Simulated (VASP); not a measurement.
## Geometry relaxation of Ga2PN (part 5 of 6)

Continued. System: Ga2PN (Cm, 16 atoms in the cell). Method: Kohn-Sham DFT of a periodic cell, LDA, VASP PAW LDA potentials, recommended, no spin polarisation (VASP 6.6.1); cutoff 300 eV, 3×2×2 k-mesh, Gaussian smearing of 0.02 eV. 

Geometry of the input (Å; fractional positions):
```
-2.4897  -4.9793  -2.4897
-4.9793  2.4897  2.4897
0.0000  4.9793  -4.9793
Ga 0.5000  0.2500  0.8750
Ga 0.5000  0.2500  0.3750
Ga -0.0000  0.0000  0.5000
Ga 0.0000  0.0000  0.0000
Ga 0.5000  0.7500  0.6250
Ga -0.0000  0.5000  0.7500
Ga 0.5000  0.7500  0.1250
Ga -0.0000  0.5000  0.2500
N  0.8750  0.3125  0.9687
N  0.8750  0.3125  0.4687
N  0.3750  0.0625  0.5938
N  0.3750  0.0625  0.0937
P  0.8750  0.8125  0.7187
P  0.3750  0.5625  0.8437
P  0.8750  0.8125  0.2187
P  0.3750  0.5625  0.3437
```

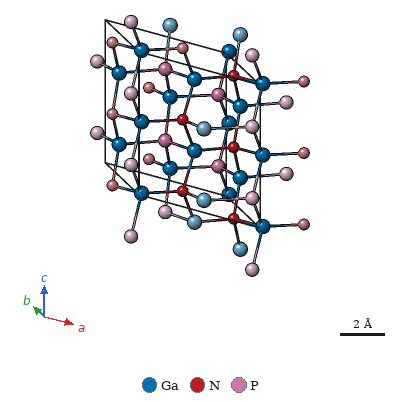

The geometry at step 6, counting from 0 (ball-and-stick view of the cell of the calculation, seen slightly off an axis; neighbours outside the cell are drawn fainter).

## Parts of OUTCAR, continued
```
 k-point     5 :       0.0000    0.0000    0.5000
  band No.  band energies     occupation
      1     -10.1556      2.00000
      2     -10.1556      2.00000
      3      -9.9135      2.00000
      4      -9.9135      2.00000
      5      -8.7599      2.00000
      6      -8.7599      2.00000
      7      -8.6917      2.00000
      8      -8.6917      2.00000
      9      -8.6401      2.00000
     10      -8.6401      2.00000
     11      -8.6061      2.00000
     12      -8.6061      2.00000
     13      -8.5881      2.00000
     14      -8.5881      2.00000
     15      -8.5673      2.00000
     16      -8.5673      2.00000
     17      -8.5394      2.00000
     18      -8.5394      2.00000
     19      -8.5302      2.00000
     20      -8.5302      2.00000
     21      -8.5050      2.00000
     22      -8.5050      2.00000
     23      -8.4753      2.00000
     24      -8.4753      2.00000
     25      -8.4640      2.00000
     26      -8.4640      2.00000
     27      -8.4444      2.00000
     28      -8.4444      2.00000
     29      -8.4081      2.00000
     30      -8.4081      2.00000
     31      -8.3853      2.00000
     32      -8.3853      2.00000
     33      -8.3712      2.00000
     34      -8.3712      2.00000
     35      -8.3522      2.00000
     36      -8.3522      2.00000
     37      -8.3233      2.00000
     38      -8.3233      2.00000
     39      -8.3061      2.00000
     40      -8.3061      2.00000
     41      -7.9219      2.00000
     42      -7.9219      2.00000
     43      -6.8304      2.00000
     44      -6.8304      2.00000
     45      -4.8604      2.00000
     46      -4.8604      2.00000
     47      -3.8287      2.00000
     48      -3.8287      2.00000
     49      -1.0515      2.00000
     50      -1.0515      2.00000
     51      -0.7870      2.00000
     52      -0.7870      2.00000
     53      -0.6271      2.00000
     54      -0.6271      2.00000
     55       1.0451      2.00000
     56       1.0451      2.00000
     57       1.3026      2.00000
     58       1.3026      2.00000
     59       2.3327      2.00000
     60       2.3327      2.00000
     61       2.7471      2.00000
     62       2.7471      2.00000
     63       3.1875      2.00000
     64       3.1875      2.00000
     65       3.6731      2.00000
     66       3.6731      2.00000
     67       4.0323      2.00000
     68       4.0323      2.00000
     69       4.5827      2.00000
     70       4.5827      2.00000
     71       5.3856      2.00000
     72       5.3856      2.00000
     73       8.8365      0.00000
     74       8.8365      0.00000
     75       9.2902      0.00000
     76       9.2902      0.00000
     77      10.1037      0.00000
     78      10.1037      0.00000
     79      10.5273      0.00000
     80      10.5273      0.00000
     81      10.8291      0.00000
     82      10.8291      0.00000
     83      11.3572      0.00000
     84      11.3572      0.00000

 k-point     6 :       0.3333    0.0000    0.5000
  band No.  band energies     occupation
      1     -10.1342      2.00000
      2     -10.0411      2.00000
      3      -9.9959      2.00000
      4      -9.9263      2.00000
      5      -8.7767      2.00000
      6      -8.7653      2.00000
      7      -8.6901      2.00000
      8      -8.6872      2.00000
      9      -8.6351      2.00000
     10      -8.6299      2.00000
     11      -8.6056      2.00000
     12      -8.5982      2.00000
     13      -8.5882      2.00000
     14      -8.5825      2.00000
     15      -8.5649      2.00000
     16      -8.5641      2.00000
     17      -8.5373      2.00000
     18      -8.5358      2.00000
     19      -8.5296      2.00000
     20      -8.5208      2.00000
     21      -8.5033      2.00000
     22      -8.5031      2.00000
     23      -8.4894      2.00000
     24      -8.4788      2.00000
     25      -8.4625      2.00000
     26      -8.4625      2.00000
     27      -8.4483      2.00000
     28      -8.4445      2.00000
     29      -8.4138      2.00000
     30      -8.4089      2.00000
     31      -8.3898      2.00000
     32      -8.3858      2.00000
     33      -8.3784      2.00000
     34      -8.3741      2.00000
     35      -8.3521      2.00000
     36      -8.3506      2.00000
     37      -8.3184      2.00000
     38      -8.3100      2.00000
     39      -8.3055      2.00000
     40      -8.3038      2.00000
     41      -7.8662      2.00000
     42      -7.5659      2.00000
     43      -7.3302      2.00000
     44      -6.9236      2.00000
     45      -4.8212      2.00000
     46      -4.6670      2.00000
     47      -4.3912      2.00000
     48      -3.9977      2.00000
     49      -1.2306      2.00000
     50      -0.9307      2.00000
     51      -0.8245      2.00000
     52      -0.8033      2.00000
     53      -0.5128      2.00000
     54       0.6413      2.00000
     55       0.8771      2.00000
     56       1.1625      2.00000
     57       1.3248      2.00000
     58       1.5318      2.00000
     59       2.1850      2.00000
     60       2.3820      2.00000
     61       2.7084      2.00000
     62       2.9199      2.00000
     63       3.0344      2.00000
     64       3.3091      2.00000
     65       3.7716      2.00000
     66       3.8928      2.00000
     67       4.1706      2.00000
     68       4.2009      2.00000
     69       4.4670      2.00000
     70       4.6767      2.00000
     71       4.7238      2.00000
     72       5.1391      2.00000
     73       8.3352      0.00000
     74       8.8594      0.00000
     75       9.0348      0.00000
     76       9.0860      0.00000
     77      10.1254      0.00000
     78      10.2691      0.00000
     79      10.4124      0.00000
     80      10.5016      0.00000
     81      10.7186      0.00000
     82      10.7668      0.00000
     83      11.1346      0.00000
     84      11.2072      0.00000

 k-point     7 :       0.0000    0.5000    0.5000
  band No.  band energies     occupation
      1     -10.1310      2.00000
      2     -10.1310      2.00000
      3      -9.9142      2.00000
      4      -9.9142      2.00000
      5      -8.7626      2.00000
      6      -8.7626      2.00000
      7      -8.6844      2.00000
      8      -8.6844      2.00000
      9      -8.6354      2.00000
     10      -8.6354      2.00000
     11      -8.6148      2.00000
     12      -8.6148      2.00000
     13      -8.6004      2.00000
     14      -8.6004      2.00000
     15      -8.5609      2.00000
     16      -8.5609      2.00000
     17      -8.5477      2.00000
     18      -8.5477      2.00000
     19      -8.5345      2.00000
     20      -8.5345      2.00000
     21      -8.4946      2.00000
     22      -8.4946      2.00000
     23      -8.4862      2.00000
     24      -8.4862      2.00000
     25      -8.4532      2.00000
     26      -8.4532      2.00000
     27      -8.4422      2.00000
     28      -8.4422      2.00000
     29      -8.4109      2.00000
     30      -8.4109      2.00000
     31      -8.3875      2.00000
     32      -8.3875      2.00000
     33      -8.3688      2.00000
     34      -8.3688      2.00000
     35      -8.3462      2.00000
     36      -8.3462      2.00000
     37      -8.3205      2.00000
     38      -8.3205      2.00000
     39      -8.3090      2.00000
     40      -8.3090      2.00000
     41      -7.7081      2.00000
     42      -7.7081      2.00000
     43      -6.9607      2.00000
     44      -6.9607      2.00000
     45      -5.4290      2.00000
     46      -5.4290      2.00000
     47      -3.7727      2.00000
     48      -3.7727      2.00000
     49      -1.0633      2.00000
     50      -1.0633      2.00000
     51      -0.5183      2.00000
     52      -0.5183      2.00000
     53       0.2492      2.00000
     54       0.2492      2.00000
     55       1.0469      2.00000
     56       1.0469      2.00000
     57       1.5466      2.00000
     58       1.5466      2.00000
     59       1.9244      2.00000
     60       1.9244      2.00000
     61       2.6452      2.00000
     62       2.6452      2.00000
     63       2.9538      2.00000
     64       2.9538      2.00000
     65       3.5258      2.00000
     66       3.5258      2.00000
     67       4.0441      2.00000
     68       4.0441      2.00000
     69       4.6810      2.00000
     70       4.6810      2.00000
     71       5.2878      2.00000
     72       5.2878      2.00000
     73       9.1608      0.00000
     74       9.1608      0.00000
     75       9.3913      0.00000
     76       9.3913      0.00000
     77      10.1451      0.00000
     78      10.1451      0.00000
     79      10.3012      0.00000
     80      10.3012      0.00000
     81      10.9186      0.00000
     82      10.9186      0.00000
     83      11.1386      0.00000
     84      11.1386      0.00000

 k-point     8 :       0.3333    0.5000    0.5000
  band No.  band energies     occupation
      1     -10.1123      2.00000
      2     -10.0286      2.00000
      3      -9.9907      2.00000
      4      -9.9260      2.00000
      5      -8.7764      2.00000
      6      -8.7662      2.00000
      7      -8.6845      2.00000
      8      -8.6824      2.00000
      9      -8.6358      2.00000
     10      -8.6326      2.00000
     11      -8.6077      2.00000
     12      -8.6053      2.00000
     13      -8.5980      2.00000
     14      -8.5843      2.00000
     15      -8.5619      2.00000
     16      -8.5616      2.00000
     17      -8.5433      2.00000
     18      -8.5309      2.00000
     19      -8.5293      2.00000
     20      -8.5141      2.00000
     21      -8.5076      2.00000
     22      -8.4955      2.00000
     23      -8.4874      2.00000
     24      -8.4856      2.00000
     25      -8.4640      2.00000
     26      -8.4575      2.00000
     27      -8.4439      2.00000
     28      -8.4420      2.00000
     29      -8.4270      2.00000
     30      -8.4134      2.00000
     31      -8.3950      2.00000
     32      -8.3912      2.00000
     33      -8.3670      2.00000
     34      -8.3617      2.00000
     35      -8.3525      2.00000
     36      -8.3486      2.00000
     37      -8.3154      2.00000
     38      -8.3126      2.00000
     39      -8.3076      2.00000
     40      -8.2989      2.00000
     41      -7.6731      2.00000
     42      -7.5098      2.00000
     43      -7.1796      2.00000
     44      -6.9911      2.00000
     45      -5.4232      2.00000
     46      -5.1560      2.00000
     47      -4.7003      2.00000
     48      -3.9789      2.00000
     49      -0.9945      2.00000
     50      -0.9409      2.00000
     51      -0.3971      2.00000
     52      -0.2197      2.00000
     53       0.2139      2.00000
     54       0.5787      2.00000
     55       0.9875      2.00000
     56       1.0969      2.00000
     57       1.5127      2.00000
     58       1.8773      2.00000
     59       2.1733      2.00000
     60       2.4059      2.00000
     61       2.7529      2.00000
     62       2.9556      2.00000
     63       2.9779      2.00000
     64       3.1732      2.00000
     65       3.6124      2.00000
     66       3.6290      2.00000
     67       4.0871      2.00000
     68       4.1146      2.00000
     69       4.3462      2.00000
     70       4.4941      2.00000
     71       4.7302      2.00000
     72       5.0935      2.00000
     73       9.0026      0.00000
     74       9.1512      0.00000
     75       9.1522      0.00000
     76       9.3928      0.00000
     77       9.6775      0.00000
     78      10.0206      0.00000
     79      10.1523      0.00000
     80      10.3105      0.00000
     81      10.4202      0.00000
     82      10.6543      0.00000
     83      10.8290      0.00000
     84      11.0091      0.00000
 [bands above 84 left out]

------------------------ aborting loop because EDIFF is reached ----------------------------------------

  FORCE on cell =-STRESS in cart. coord.  units (eV):
  Direction    XX          YY          ZZ          XY          YZ          ZX
  --------------------------------------------------------------------------------------
  -------------------------------------------------------------------------------------
  Total        0.0124288     -0.0106031     -0.0104677      0.0107259      0.0067883      0.0109529
  in kB        0.0872682     -0.0744489     -0.0734981      0.0753115      0.0476638      0.0769049
  external PRESSURE =      -0.0202263 kB  Pullay stress =       0.0000000 kB

 VOLUME and BASIS-vectors are now :
 -----------------------------------------------------------------------------
  energy-cutoff  :      300.00
  volume of cell :      228.18
      direct lattice vectors                 reciprocal lattice vectors
    -2.378102891 -4.854529851 -2.418643359    -0.104668950 -0.103273356 -0.103257422
    -4.835761052  2.450742531  2.450745130    -0.155317836  0.050783217  0.050785971
    -0.000249532  4.872510465 -4.873009384    -0.026161979  0.076798157 -0.128420366

 POSITION                                       TOTAL-FORCE (eV/Angst)
 -----------------------------------------------------------------------------------
     -2.33013      2.31218     -4.99688         0.003230     -0.002477     -0.002339
     -2.33001     -0.12407     -2.56038         0.003230     -0.002477     -0.002339
     -0.27790      2.38306     -2.49083        -0.001317     -0.002512     -0.002283
     -0.27777     -0.05319     -0.05433        -0.001317     -0.002512     -0.002283
     -4.94500      2.63019     -2.24170        -0.003788      0.003193      0.003032
     -4.47652      0.06289     -4.81008         0.003114     -0.003133     -0.003382
     -4.94488      0.19393      0.19480        -0.003788      0.003193      0.003032
     -4.47640     -2.37336     -2.37358         0.003114     -0.003133     -0.003382
     -3.47609      1.21875     -6.09069        -0.000841      0.002738      0.002604
     -3.47596     -1.21750     -3.65419        -0.000841      0.002738      0.002604
     -1.33577      1.22277     -3.65030        -0.003488      0.000024      0.000096
     -1.33565     -1.21349     -1.21379        -0.003488      0.000024      0.000096
     -6.04824      1.23302     -3.64187         0.003406      0.002422      0.002605
     -3.52950      3.68267     -3.62554        -0.000317     -0.000255     -0.000333
     -6.04812     -1.20324     -1.20536         0.003406      0.002422      0.002605
     -3.52937      1.24641     -1.18904        -0.000317     -0.000255     -0.000333
 -----------------------------------------------------------------------------------
    total drift:                                0.006842     -0.002405      0.000111

  FREE ENERGIE OF THE ION-ELECTRON SYSTEM (eV)
  ---------------------------------------------------
  free  energy   TOTEN  =       -95.1090198492 eV

  energy  without entropy=      -95.1090198492  energy(sigma->0) =      -95.10901985

 reached required accuracy - stopping structural energy minimisation
```

## CONTCAR
```
Ga2PN
   1.00000000000000
    -2.3781028912407085   -4.8545298514756920   -2.4186433594406309
    -4.8357610522527557    2.4507425312762279    2.4507451299020313
    -0.0002495320704893    4.8725104647462016   -4.8730093837340140
  Ga              N               P
     8     4     4
Direct
     0.5210708091633618    0.2255595769727468    0.8802338592828010
     0.5210708091633618    0.2255595769727468    0.3802338592828011
     0.0401774796773347    0.0376826653976213    0.5101585635886241
     0.0401774796773347    0.0376826653976213    0.0101585635886242
     0.4774325316235792    0.7877694777884996    0.6192446444364235
     0.9587346798434064    0.4541925790449139    0.7396572787870602
     0.4774325316235792    0.7877694777884996    0.1192446444364235
     0.9587346798434064    0.4541925790449139    0.2396572787870602
     0.8668831418018856    0.2924686694845123    0.9667085453866237
     0.8668831418018856    0.2924686694845123    0.4667085453866234
     0.3904548493408230    0.0841813955860475    0.5976250942346482
     0.3904548493408230    0.0841813955860475    0.0976250942346480
     0.8817751038545749    0.8170606985232960    0.7206175070666697
     0.3634714046950343    0.5510849372023628    0.8407545072171498
     0.8817751038545749    0.8170606985232960    0.2206175070666696
     0.3634714046950343    0.5510849372023628    0.3407545072171501

  0.00000000E+00  0.00000000E+00  0.00000000E+00
  0.00000000E+00  0.00000000E+00  0.00000000E+00
  0.00000000E+00  0.00000000E+00  0.00000000E+00
  0.00000000E+00  0.00000000E+00  0.00000000E+00
  0.00000000E+00  0.00000000E+00  0.00000000E+00
  0.00000000E+00  0.00000000E+00  0.00000000E+00
  0.00000000E+00  0.00000000E+00  0.00000000E+00
  0.00000000E+00  0.00000000E+00  0.00000000E+00
  0.00000000E+00  0.00000000E+00  0.00000000E+00
  0.00000000E+00  0.00000000E+00  0.00000000E+00
  0.00000000E+00  0.00000000E+00  0.00000000E+00
  0.00000000E+00  0.00000000E+00  0.00000000E+00
  0.00000000E+00  0.00000000E+00  0.00000000E+00
  0.00000000E+00  0.00000000E+00  0.00000000E+00
  0.00000000E+00  0.00000000E+00  0.00000000E+00
  0.00000000E+00  0.00000000E+00  0.00000000E+00
```

## Trajectory as extended XYZ (Å, eV, eV/Å), 6 of the 29 frames kept, from step=0 to step=28
```
16
Lattice="-2.4897 -4.9793 -2.4897 -4.9793 2.4897 2.4897 0.0000 4.9793 -4.9793" Properties=species:S:1:pos:R:3:forces:R:3 step=0 energy=-89.91003
Ga   -2.4897    2.4897   -4.9793    2.1793  -2.2502  -2.2463
Ga   -2.4897    0.0000   -2.4897    2.1793  -2.2502  -2.2463
Ga    0.0000    2.4897   -2.4897   -4.3071   0.0240   0.0277
Ga    0.0000    0.0000    0.0000   -4.3071   0.0240   0.0277
Ga   -4.9793    2.4897   -2.4897   -2.1494   2.1626   2.1631
Ga   -2.4897    4.9793   -2.4897    4.3664  -0.0358  -0.0335
Ga   -4.9793    0.0000    0.0000   -2.1494   2.1626   2.1631
Ga   -2.4897    2.4897    0.0000    4.3664  -0.0358  -0.0335
N    -3.7345    1.2448   -6.2241    0.2049  -0.0433  -0.0487
N    -3.7345   -1.2448   -3.7345    0.2049  -0.0433  -0.0487
N    -1.2448    1.2448   -3.7345   -0.0922  -0.0274  -0.0274
N    -1.2448   -1.2448   -1.2448   -0.0922  -0.0274  -0.0274
P    -6.2241    1.2448   -3.7345   -0.3444   0.1000   0.0952
P    -3.7345    3.7345   -3.7345    0.1424   0.0700   0.0698
P    -6.2241   -1.2448   -1.2448   -0.3444   0.1000   0.0952
P    -3.7345    1.2448   -1.2448    0.1424   0.0700   0.0698
16
Lattice="-2.3663 -4.8428 -2.4111 -4.8436 2.4546 2.4547 -0.0001 4.8638 -4.8643" Properties=species:S:1:pos:R:3:forces:R:3 step=6 energy=-95.05127
Ga   -2.2848    2.2981   -4.9978   -0.1117   0.1008   0.1015
Ga   -2.2848   -0.1338   -2.5656   -0.1117   0.1008   0.1015
Ga   -0.2904    2.4122   -2.4518   -0.0019  -0.1301  -0.1332
Ga   -0.2904   -0.0197   -0.0197   -0.0019  -0.1301  -0.1332
Ga   -4.9402    2.6299   -2.2344    0.1137  -0.0291  -0.0260
Ga   -4.4958    0.0551   -4.8093   -0.0177   0.1982   0.1969
Ga   -4.9402    0.1980    0.1978    0.1137  -0.0291  -0.0260
Ga   -4.4958   -2.3768   -2.3771   -0.0177   0.1982   0.1969
N    -3.4898    1.2441   -6.0526    0.0365  -0.1376  -0.1352
N    -3.4898   -1.1878   -3.6204    0.0365  -0.1376  -0.1352
N    -1.2979    1.2350   -3.6289   -0.1477  -0.2000  -0.2012
N    -1.2979   -1.1970   -1.1967   -0.1477  -0.2000  -0.2012
P    -6.0707    1.2369   -3.6281    0.2401   0.0618   0.0606
P    -3.5208    3.6487   -3.6473   -0.1113   0.1360   0.1365
P    -6.0707   -1.1950   -1.1959    0.2401   0.0618   0.0606
P    -3.5208    1.2168   -1.2151   -0.1113   0.1360   0.1365
```

(Continued in part 6 of 6.)

The LDA cell relaxation behind this (16 atoms in its input) took 3.8 min of wall time on 8 MPI ranks of Intel Xeon Platinum 8488C (Sapphire Rapids). Command: `mpirun -np 8 vasp_std > vasp.out`. The host was shared with other jobs, which can slow a run.

Checking the settings:

A setting needs another look in the VASP run above. ENCUT = 300 eV lies below the default cutoff (ENMAX) of the N potential. An incomplete basis shows most in the stress, where it acts as a false pressure (Pulay stress), and so also in a relaxed cell. The usual choice for stresses is about 1.3 times the largest ENMAX.

So the calculation was run again with this line in the INCAR, all else as before:

```
ENCUT = 520
```

|  | first run | second run |
| --- | --- | --- |
| relaxed volume per atom (Å³) | 14.26 | 14.89 |
| relaxed length of the first cell vector (Å) | 5.922 | 6.002 |
| relaxed length of the second cell vector (Å) | 5.950 | 6.039 |
| relaxed length of the third cell vector (Å) | 6.891 | 6.995 |
| gap on the k mesh (eV) | 0.51 | 0.40 |

With the change the relaxed volume per atom grows by 0.63 Å³ (4.4 %) and the gap falls by 0.11 eV. As far as this setting goes, the second run's values are the better ones. The other settings and the input cell are as before, and weren't tested. The table's cell vectors are those of the input file, which needn't be the axes named or drawn above.

Both runs used VASP 6.6.1, the later one in a build with local bug fixes that don't change this comparison. The second took 43 min on one core of an Intel Xeon 6975P-C, on a shared host.
